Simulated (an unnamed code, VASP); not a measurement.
# GaAs in two plane-wave programs

One calculation is typed for both programs; each brings its own data sets and cutoff. How far apart do they land?

Calculated with the unnamed code; plane waves, with VASP 6.6.1 beside it; G0W0 gap at PBE.

### Step 1. Starting point

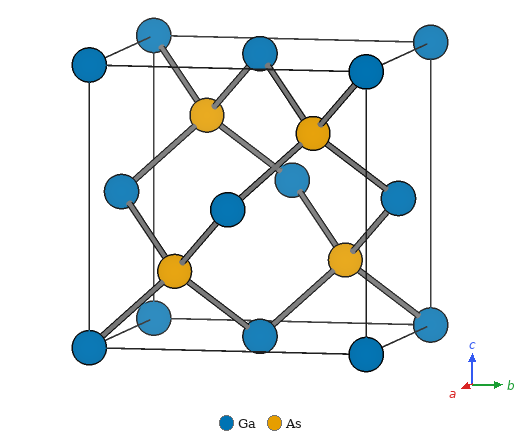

Start, viewed slightly off an axis; gallium blue, arsenic orange. This picture shows the conventional cell, with its axes. Bonds to atoms that aren't drawn are left out. Some periodic images of atoms are drawn too.

### Step 2. VASP: G0W0 gap, PBE

Quasiparticle shifts depend on high empty states and on the cores, so they are the hardest test of two PAW sets.

Lines of VASP's logs that name or quote its potential files are left out.

INCAR

```
SYSTEM = GaAs
PREC = Accurate
ENCUT = 430
ISMEAR = 0
SIGMA = 0.01
LREAL = .FALSE.
GGA = PE
NBANDS = 136
ALGO = EVGW0
NELMGW = 1
ENCUTGW = 120
NOMEGA = 48
PRECFOCK = Fast
NBANDSGW = 24
LWAVE = .FALSE.
LCHARG = .FALSE.
```

POSCAR

```
GaAs
1.0
    0.0000000000      2.8268500000      2.8268500000
    2.8268500000      0.0000000000      2.8268500000
    2.8268500000      2.8268500000      0.0000000000
Ga As
1 1
Direct
    0.0000000000      0.0000000000      0.0000000000
    0.2500000000      0.2500000000      0.2500000000
```

KPOINTS

```
Automatic mesh
0
Gamma
4 4 4
0 0 0
```

PAW data sets: Ga_d_GW and As_GW (PBE family, release 64).

On the command line:

```console
> mpirun -np 8 vasp_std
```

Numbers of over 12 decimals in the logs are rounded to 6 here.

Log:

```text
[banner, memory and clock lines left out]
running    8 mpi-ranks, on    1 nodes
 distrk:  each k-point on    8 cores,    1 groups
 distr:  one band on    1 cores,    8 groups

 POSCAR found type information on POSCAR GaAs
 POSCAR found :  2 types and       2 ions
|                                                                             |
|           W    W    AA    RRRRR   N    N  II  N    N   GGGG   !!!           |
|           W    W   A  A   R    R  NN   N  II  NN   N  G    G  !!!           |
|           W    W  A    A  R    R  N N  N  II  N N  N  G       !!!           |
|           W WW W  AAAAAA  RRRRR   N  N N  II  N  N N  G  GGG   !            |
|           WW  WW  A    A  R   R   N   NN  II  N   NN  G    G                |
|           W    W  A    A  R    R  N    N  II  N    N   GGGG   !!!           |
|                                                                             |
|     For optimal performance we recommend to set                             |
|       NCORE = 2 up to number-of-cores-per-socket                            |
|     NCORE specifies how many cores store one orbital (NPAR=cpu/NCORE).      |
|     This setting can greatly improve the performance of VASP for DFT.       |
|     The default, NCORE=1 might be grossly inefficient on modern             |
|     multi-core architectures or massively parallel machines. Do your [...]  |
|     Unfortunately you need to use the default for GW and RPA                |
|     calculations (for HF NCORE is supported but not extensively tested      |
|     yet).                                                                   |
|                                                                             |

|                                                                             |
|           W    W    AA    RRRRR   N    N  II  N    N   GGGG   !!!           |
|           W    W   A  A   R    R  NN   N  II  NN   N  G    G  !!!           |
|           W    W  A    A  R    R  N N  N  II  N N  N  G       !!!           |
|           W WW W  AAAAAA  RRRRR   N  N N  II  N  N N  G  GGG   !            |
|           WW  WW  A    A  R   R   N   NN  II  N   NN  G    G                |
|           W    W  A    A  R    R  N    N  II  N    N   GGGG   !!!           |
|                                                                             |
|     The default for ENCUTGWSOFT is different in this version of VASP.       |
|     please manually set ENCUTGWSOFT =120 in the INCAR file.                 |
|                                                                             |

 LDA part: xc-table for (Slater+PW92), standard interpolation
 found WAVECAR, reading the header
 POSCAR, INCAR and KPOINTS ok, starting setup
 FFT: planning ... GRIDC
 FFT: planning ... GRID_SOFT
 FFT: planning ... GRID
 reading WAVECAR
 the WAVECAR file was read successfully
 initial charge from wavefunction

 The Fermi energy was updated, please check that it is located mid-gap
 values below the HOMO (VB) or above the LUMO (CB) will cause erroneous energies
 E-fermi :   4.1457

 calculate exact exchange contribution
 the WAVEDER file was read successfully
|                                                                             |
|           W    W    AA    RRRRR   N    N  II  N    N   GGGG   !!!           |
|           W    W   A  A   R    R  NN   N  II  NN   N  G    G  !!!           |
|           W    W  A    A  R    R  N N  N  II  N N  N  G       !!!           |
|           W WW W  AAAAAA  RRRRR   N  N N  II  N  N N  G  GGG   !            |
|           WW  WW  A    A  R   R   N   NN  II  N   NN  G    G                |
|           W    W  A    A  R    R  N    N  II  N    N   GGGG   !!!           |
|                                                                             |
|     Automatic setting of frequency mesh for GW failed. Frequency mesh       |
|     properly not suitable for determining QP energies. Consider             |
|     increasing number of kpoints.                                           |
|                                                                             |

energies w=
    0.000    0.000    0.279    0.000    0.556    0.000    0.831    0.000
    1.103    0.000    1.371    0.000    1.635    0.000    1.893    0.000
    2.147    0.000    2.396    0.000    2.640    0.000    2.881    0.000
    3.118    0.000    3.353    0.000    3.585    0.000    3.816    0.000
    4.048    0.000    4.280    0.000    4.514    0.000    4.751    0.000
    4.993    0.000    5.240    0.000    5.494    0.000    5.758    0.000
    6.033    0.000    6.321    0.000    6.625    0.000    6.949    0.000
    7.295    0.000    7.669    0.000    8.076    0.000    8.524    0.000
    9.020    0.000    9.576    0.000   10.207    0.000   10.932    0.000
   11.774    0.000   12.772    0.000   13.973    0.000   15.451    0.000
   17.318    0.000   19.751    0.000   23.050    0.000   27.775    0.000
   35.088    0.000   47.872    0.000   75.786    0.000  183.618    0.000
 responsefunction array rank=     144
 LDA part: xc-table for (Slater+PW92), standard interpolation

 allocating   6 responsefunctions rank=   144
 shmem allocating  48 responsefunctions rank=   144
 response function shared by NCSHMEM nodes    1
 Doing            6  frequencies on each core in blocks of           48
NQ=   1    0.0000    0.0000    0.0000,
|.........|.........|.........|.........|.........|.........|.........|.........
 performed        198000 updates of chi_q(r,r)
 total number of BLAS operations         29.81 Gflops
NQ=   2    0.2500    0.0000    0.0000,
|.........|.........|.........|.........|.........|.........|.........|.........
 performed        579000 updates of chi_q(r,r)
 total number of BLAS operations         87.90 Gflops
NQ=   3    0.5000    0.0000    0.0000,
|.........|.........|.........|.........|.........|.........|.........|.........
 performed        908000 updates of chi_q(r,r)
 total number of BLAS operations        138.04 Gflops
NQ=   4    0.2500    0.2500    0.0000,
|.........|.........|.........|.........|.........|.........|.........|.........
 performed       1289000 updates of chi_q(r,r)
 total number of BLAS operations        192.00 Gflops
NQ=   5    0.5000    0.2500    0.0000,
|.........|.........|.........|.........|.........|.........|.........|.........
 performed       1813000 updates of chi_q(r,r)
 total number of BLAS operations        265.17 Gflops
NQ=   6   -0.2500    0.2500    0.0000,
|.........|.........|.........|.........|.........|.........|.........|.........
 performed       2285000 updates of chi_q(r,r)
 total number of BLAS operations        337.19 Gflops
NQ=   7    0.5000    0.5000    0.0000,
|.........|.........|.........|.........|.........|.........|.........|.........
 performed       2574000 updates of chi_q(r,r)
 total number of BLAS operations        374.01 Gflops
NQ=   8   -0.2500    0.5000    0.2500,
|.........|.........|.........|.........|.........|.........|.........|.........
 performed       2942000 updates of chi_q(r,r)
 total number of BLAS operations        435.10 Gflops
 resolving degeneracies of screened two electron integrals

 calculate QP shifts <psi_nk| G(iteration)W_0 |psi_nk>: iteration 1
 entering main loop
```

Hardware: 8 MPI ranks of AMD EPYC 7R43 (Zen 3), shared host.

From OUTCAR (step 2):

```text
ion  position               nearest neighbor table
   1  0.000  0.000  0.000-   2 2.45   2 2.45   2 2.45   2 2.45
   2  0.250  0.250  0.250-   1 2.45   1 2.45   1 2.45   1 2.45

  LATTYP: Found a face centered cubic cell.
 ALAT       =     5.6537000000

 Subroutine GETGRP returns: Found 24 space group operations
 (whereof 24 operations were pure point group operations)

The static configuration has the point symmetry T_d .

 Found      8 irreducible k-points:

   k-points           NKPTS =      8   k-points in BZ     NKDIM =     64   number of bands    NBANDS=    136

   dimension x,y,z NGX =    28 NGY =   28 NGZ =   28
   dimension x,y,z NGXF=    56 NGYF=   56 NGZF=   56

   ENCUT  =  430.0 eV  31.60 Ry    5.62 a.u.   6.76  6.76  6.76*2*pi/ulx,y,z

   NELECT =      18.0000    total number of electrons

  energy-cutoff  :      430.00
  volume of cell :       45.18
      direct lattice vectors                 reciprocal lattice vectors
     0.000000000  2.826850000  2.826850000    -0.176875321  0.176875321  0.176875321
     2.826850000  0.000000000  2.826850000     0.176875321 -0.176875321  0.176875321
     2.826850000  2.826850000  0.000000000     0.176875321  0.176875321 -0.176875321

 k-points in reciprocal lattice and weights: Automatic mesh
   0.00000000  0.00000000  0.00000000       0.016
   0.25000000  0.00000000  0.00000000       0.125
   0.50000000  0.00000000  0.00000000       0.062
   0.25000000  0.25000000  0.00000000       0.094
   0.50000000  0.25000000  0.00000000       0.375
  -0.25000000  0.25000000  0.00000000       0.188
   0.50000000  0.50000000  0.00000000       0.047
  -0.25000000  0.50000000  0.25000000       0.094

 E-fermi :   4.1457

 QP shifts <psi_nk| G(iteration)W_0 |psi_nk>: iteration 1
 for sc-GW calculations column KS-energies equals QP-energies in previous step
 and V_xc(KS)=  KS-energies - (<T + V_ion + V_H > + <T+V_H+V_ion>^1  + <V_x>^1)
 k-point   1 :       0.0000    0.0000    0.0000
  band No.  KS-energies  QP-energies   sigma(KS)   V_xc(KS)     V^pw_x(r,r')   Z            occupation Imag(sigma)
    ...
      6      -8.8339      -9.2355     -11.7675     -11.1350     -18.1005       0.6349       2.0000       0.9475
      7       3.8972       3.4507     -12.4416     -11.8512     -13.6842       0.7564       2.0000       0.0961
      8       3.8972       3.4507     -12.4416     -11.8512     -13.6842       0.7564       2.0000       0.0961
      9       3.8972       3.4507     -12.4416     -11.8512     -13.6842       0.7564       2.0000       0.0961
     10       4.3942       4.8522     -10.8894     -11.4866      -7.0861       0.7669       0.0000      -0.0448
     11       7.5878       7.6130      -9.9708     -10.0040      -5.5654       0.7604       0.0000      -0.0787
     12       7.5878       7.6130      -9.9708     -10.0040      -5.5654       0.7604       0.0000      -0.0787
     13       7.5878       7.6130      -9.9708     -10.0040      -5.5654       0.7604       0.0000      -0.0787
    ...

 k-point   2 :       0.2500    0.0000    0.0000
  band No.  KS-energies  QP-energies   sigma(KS)   V_xc(KS)     V^pw_x(r,r')   Z            occupation Imag(sigma)
    ...
      6      -8.1410      -8.5867     -12.1805     -11.5058     -18.3158       0.6607       2.0000       0.9038
      7      -0.2572      -0.7240     -11.7566     -11.1164     -14.0814       0.7291       2.0000       0.1677
      8       3.2132       2.7319     -12.1579     -11.5196     -13.5135       0.7542       2.0000       0.0978
      9       3.2132       2.7319     -12.1579     -11.5196     -13.5135       0.7542       2.0000       0.0978
     10       5.3208       5.5356     -10.2504     -10.5311      -6.3136       0.7653       0.0000      -0.0565
     11       8.4566       8.4966     -10.0438     -10.0968      -5.4391       0.7546       0.0000      -0.0954
     12       8.4566       8.4966     -10.0438     -10.0968      -5.4391       0.7546       0.0000      -0.0954
     13       9.8399       9.9734     -10.2340     -10.4122      -5.3607       0.7489       0.0000      -0.1346
    ...

 k-point   3 :       0.5000    0.0000    0.0000
  band No.  KS-energies  QP-energies   sigma(KS)   V_xc(KS)     V^pw_x(r,r')   Z            occupation Imag(sigma)
    ...
      6      -7.0641      -7.5188     -12.7973     -12.1256     -18.5917       0.6770       2.0000       0.7920
      7      -2.7656      -3.3168     -11.1946     -10.4103     -14.6953       0.7027       2.0000       0.3348
      8       2.7475       2.2391     -12.0669     -11.3890     -13.5913       0.7501       2.0000       0.1037
      9       2.7475       2.2391     -12.0669     -11.3890     -13.5913       0.7501       2.0000       0.1037
     10       4.8709       5.0505     -10.1555     -10.3890      -6.3200       0.7692       0.0000      -0.0571
     11       8.4956       8.4788      -9.6727      -9.6507      -5.0744       0.7603       0.0000      -0.1045
     12       8.4956       8.4788      -9.6727      -9.6507      -5.0744       0.7603       0.0000      -0.1045
     13      11.6335      11.3797      -7.9290      -7.5936      -2.5908       0.7568       0.0000      -0.2462
    ...

 k-point   4 :       0.2500    0.2500    0.0000
  band No.  KS-energies  QP-energies   sigma(KS)   V_xc(KS)     V^pw_x(r,r')   Z            occupation Imag(sigma)
    ...
      6      -7.9050      -8.3481     -12.2378     -11.5695     -18.2935       0.6631       2.0000       0.8882
      7      -0.2065      -0.6098     -12.1296     -11.5791     -14.4094       0.7328       2.0000       0.1675
      8       2.1947       1.6577     -11.7492     -11.0331     -13.3498       0.7498       2.0000       0.1058
      9       2.1947       1.6577     -11.7492     -11.0331     -13.3498       0.7498       2.0000       0.1058
     10       5.8473       5.8078      -9.4540      -9.4027      -5.4422       0.7701       0.0000      -0.0706
     11       7.1427       7.2489      -9.9581     -10.0978      -5.6800       0.7603       0.0000      -0.0763
     12      10.4731      10.5838     -10.5484     -10.6986      -5.4442       0.7364       0.0000      -0.1538
     13      10.4731      10.5838     -10.5484     -10.6986      -5.4442       0.7364       0.0000      -0.1538
    ...

[... 4 further parts left out ...]
```

### Rerun on a finer frequency grid

The log of VASP's run of step 2 flags a fault:

```text
 -----------------------------------------------------------------------------
|                                                                             |
|           W    W    AA    RRRRR   N    N  II  N    N   GGGG   !!!           |
|           W    W   A  A   R    R  NN   N  II  NN   N  G    G  !!!           |
|           W    W  A    A  R    R  N N  N  II  N N  N  G       !!!           |
|           W WW W  AAAAAA  RRRRR   N  N N  II  N  N N  G  GGG   !            |
|           WW  WW  A    A  R   R   N   NN  II  N   NN  G    G                |
|           W    W  A    A  R    R  N    N  II  N    N   GGGG   !!!           |
|                                                                             |
|     Automatic setting of frequency mesh for GW failed. Frequency mesh       |
|     properly not suitable for determining QP energies. Consider             |
|     increasing number of kpoints.                                           |
|                                                                             |
 -----------------------------------------------------------------------------
```

NOMEGA = 48 has to cover frequencies up to 184 eV, and near 10 eV its points are 0.63 eV apart. Its first step, 0.28 eV, is too large beside a starting gap of 0.50 eV. The warning suggests more k points, but the grid itself can be refined on the same mesh. A coarse grid also brings a wide broadening, because the default CSHIFT goes as OMEGAMAX/NOMEGA, and that shifts the quasiparticle levels.

The rerun takes more frequencies, sets the end of the grid's dense part (OMEGAMAX), and fixes CSHIFT so that grid and broadening can be tested one at a time. After a fresh ground state and empty bands, the GW step runs with these changes:

```diff
-NOMEGA = 48
+NOMEGA = 384
+MAXMEM = 1400
+OMEGAMAX = 30
+CSHIFT = 0.2
```

MAXMEM only caps each rank's memory. Started by `mpirun -np 8 vasp_std`, it gives these band edges in OUTCAR:

```text
 k-point   1 :       0.0000    0.0000    0.0000
  band No.  KS-energies  QP-energies   sigma(KS)   V_xc(KS)     V^pw_x(r,r')   Z            occupation Imag(sigma)
    ...
      9       3.8972       3.4774     -12.4063     -11.8512     -13.6842       0.7564       2.0000       0.0246
     10       4.3943       4.8539     -10.8828     -11.4866      -7.0861       0.7613       0.0000      -0.0504
```

All runs of the test:

| run | NOMEGA | OMEGAMAX (eV) | CSHIFT (eV) | spacing near 10 eV (eV) | grid warning | gap (eV) |
| --- | --- | --- | --- | --- | --- | --- |
| first run | 48 | default | default | 0.63 | yes | 1.401 |
| the same again | 48 | default | default | 0.63 | yes | 1.401 |
| test | 192 | 30 | 0.4 | 0.17 | no | 1.409 |
| test | 192 | 30 | 0.2 | 0.17 | no | 1.381 |
| rerun | 384 | 30 | 0.2 | 0.15 | no | 1.377 |
| test | 384 | 30 | 0.1 | 0.15 | no | 1.366 |

Doubling the grid from 192 to 384 points moves the gap by 5 meV, and the warning is gone. By the logs the larger grid is hardly any finer near 10 eV, so it doesn't test the spacing there. Halving the broadening from 0.4 to 0.2 eV moves it by 28 meV, and halving it again by 10 meV. Apart from that spacing, the rerun is converged in the frequency integration to about 0.03 eV. Differences are taken before rounding. The first run was on 8 MPI ranks of AMD EPYC 7R43 (Zen 3), shared host. The new runs used another build of VASP 6.6.1, on 8 MPI ranks of AMD EPYC (Zen 3) in a virtual machine, shared host.

The gap goes from 1.401 to 1.377 eV. So the coarse grid happened to matter little here, which only the rerun could show. Convergence in the bands, the response cutoff and the k mesh is a separate matter, which this test doesn't settle.

[end of part 1 of 2]

[Lines on the potential files, build, host, timing and source positions are cut from VASP's logs without a mark.]

[Logs are printed without paths, hosts, clocks, repeated set-up lines and the standing remarks that a program may print on its own settings, such as how far it seeks lower states.]

[Hosts, paths, dates, database ids (printed as entryN), source tags and the programs' standing remarks are cut or masked in the printed files.]
